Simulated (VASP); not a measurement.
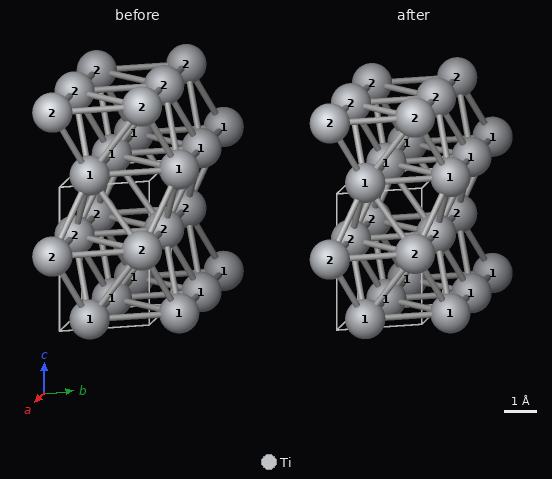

The structure of solid Ti (set up in P6_3/mmc) before (left) and after (right) a relaxation, at one scale.

The picture is a ball-and-stick view of the cell of the calculation, repeated 3 × 2 × 2 with one cell outlined, seen slightly off an axis.

The run lets cell and atoms move.

The calculation used VASP, Kohn-Sham DFT of a periodic cell, PBE, VASP PAW PBE potentials, recommended.

The input:
```
SYSTEM = Ti
PREC = Accurate ; ENCUT = 200
EDIFF = 1E-7 ; ISMEAR = 0
SIGMA = 0.1 ; LREAL = .FALSE.
LASPH = .TRUE. ; NELM = 100
ALGO = Fast ; ISIF = 3
LWAVE = .FALSE. ; LCHARG = .FALSE.
GGA = PE ; IBRION = 2
NSW = 80 ; EDIFFG = -0.002
```

Launched with:
```bash
cat potpaw_PBE.64/Ti_sv/POTCAR > POTCAR
mpirun -np 1 vasp_std > vasp.out
```

**What changed between the two?**

The atoms keep their places relative to the cell (all moves are under 0.005 Å). The drawn cell changes as follows: a = b 2.950 → 2.803 Å (−5.0 %), c 4.680 → 4.429 Å (−5.4 %); the volume changes by −14.6 %. Among the contacts that change: Ti1–Ti2 2.894 → 2.743 Å, Ti1–Ti1 2.950 → 2.803 Å. The space group stays P6_3/mmc (No. 194). The energy falls by 362 meV per atom in 9 geometry steps. All forces vanish by symmetry, so only the cell relaxes. Pressure: −43.24 GPa at the start and 0.01 GPa at the end. At step 1 the optimiser overshot: the energy rose above the start, and later steps came back. The volume changes by over a tenth within one run on a fixed set of plane waves, so the end point should be relaxed again from the new cell.

Timing: the PBE cell relaxation behind this (2 atoms in its input) took 12 min (wall time) on one MPI rank of Intel Xeon Platinum 8259CL (Skylake/Cascade Lake). The host was shared with other jobs.

A second look at the settings:

There is a fault in the input of the VASP run above. ENCUT = 200 eV lies below the default cutoff (ENMAX) of the Ti_sv potential. An incomplete basis shows most in the stress, where it acts as a false pressure (Pulay stress), and so also in a relaxed cell. The usual choice for stresses is about 1.3 times the largest ENMAX.

So the calculation was run again with this line in the INCAR, and nothing else changed:

```
ENCUT = 360
```

|  | first run | second run |
| --- | --- | --- |
| relaxed volume per atom (Å³) | 15.07 | 17.21 |
| relaxed length of the first cell vector (Å) | 2.803 | 2.928 |
| relaxed length of the third cell vector (Å) | 4.429 | 4.635 |

With the change the relaxed volume per atom grows by 2.14 Å³ (14 %). As far as this setting goes, the second run's values are the better ones. The other settings and the input cell are as before, and weren't tested. The table's cell vectors are those of the input file, which needn't be the axes named or drawn above.

Both runs used VASP 6.6.1, the later one in a build with local bug fixes that don't change this comparison. The second took 237 s on one core of an Intel Xeon 6975P-C, on a shared host.
